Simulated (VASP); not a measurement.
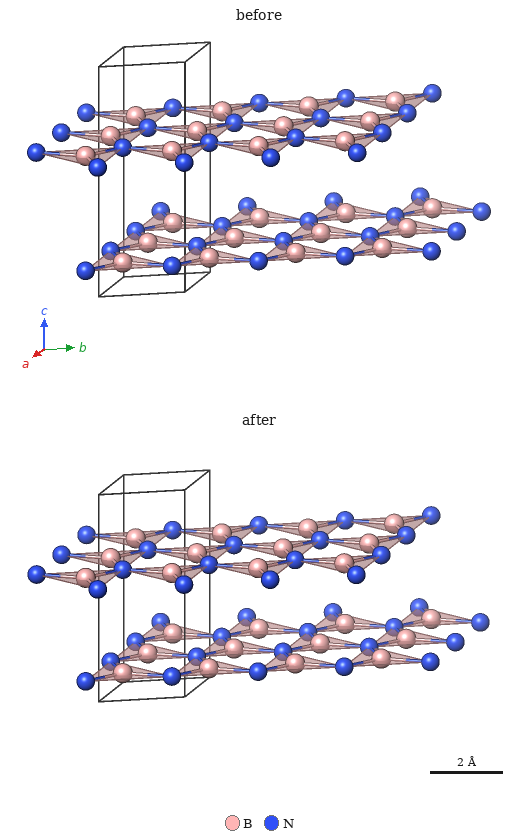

The structure of a crystal of BN (set up in P6_3/mmc) before (top) and after (bottom) a relaxation, at one scale.

A polyhedral model of the cell of the calculation, repeated 3 × 4 × 1 with one cell outlined, seen slightly off an axis.

The run lets cell and atoms move.

Computed with Kohn-Sham DFT of a periodic cell, PBE with D3(BJ), VASP PAW PBE potentials, recommended (VASP 6.6.1).

The input:
```
SYSTEM = BN
PREC = Accurate ; ENCUT = 350
EDIFF = 1E-7 ; ISMEAR = 0
SIGMA = 0.02 ; LREAL = .False.
LASPH = .True. ; NELM = 60
ALGO = Normal ; ISIF = 3
LWAVE = .False. ; LCHARG = .False.
GGA = PE ; IVDW = 12
IBRION = 2 ; NSW = 80
EDIFFG = -0.002 ; KPAR = 4
```

Launched with:
```bash
cat potpaw_PBE.64/B/POTCAR potpaw_PBE.64/N/POTCAR > POTCAR
mpirun -np 4 vasp_std > vasp.out
```

### Describe what moved and what it gained.

Over 15 geometry steps the energy falls by 37.3 meV per atom. All forces vanish by symmetry, so only the cell relaxes. The pressure goes from −8.49 to −0.02 GPa. The atoms keep their places relative to the cell (all moves are under 0.005 Å). The volume changes by −10.6 %, with a = b 2.498 → 2.489 Å (−0.4 %), c 6.636 → 5.974 Å (−10.0 %). Some distances before and after: B–N 1.442 → 1.437 Å. The space group stays P6_3/mmc (No. 194). The volume changes by over a tenth within one run on a fixed set of plane waves, so the end point should be relaxed again from the new cell.

Time and hardware: the PBE+D3(BJ) cell relaxation behind this (4 atoms in its input) took 69 s on 4 MPI ranks of Intel Xeon Platinum 8259CL (Skylake/Cascade Lake). The host was shared, so the time is rough.

Checking the settings:

There is a fault in the input of the VASP run above. ENCUT = 350 eV lies below the default cutoff (ENMAX) of the N potential. An incomplete basis shows most in the stress, where it acts as a false pressure (Pulay stress), and so also in a relaxed cell. The usual choice for stresses is about 1.3 times the largest ENMAX.

So the calculation was run again with this line in the INCAR, all else as before:

```
ENCUT = 520
```

|  | first run | second run |
| --- | --- | --- |
| relaxed volume per atom (Å³) | 8.01 | 8.96 |
| relaxed length of the first cell vector (Å) | 2.489 | 2.507 |
| relaxed length of the third cell vector (Å) | 5.974 | 6.585 |
| gap on the k mesh (eV) | 4.20 | 4.27 |

With the change the relaxed volume per atom grows by 0.95 Å³ (12 %) and the gap rises by 0.07 eV. As far as this setting goes, the second run's values are the better ones. The other settings and the input cell are as before, and weren't tested.

Both runs used VASP 6.6.1, the later one in a build with local bug fixes that don't change this comparison. The second took 91 s on one core of an Intel Xeon 6975P-C, on a shared host.
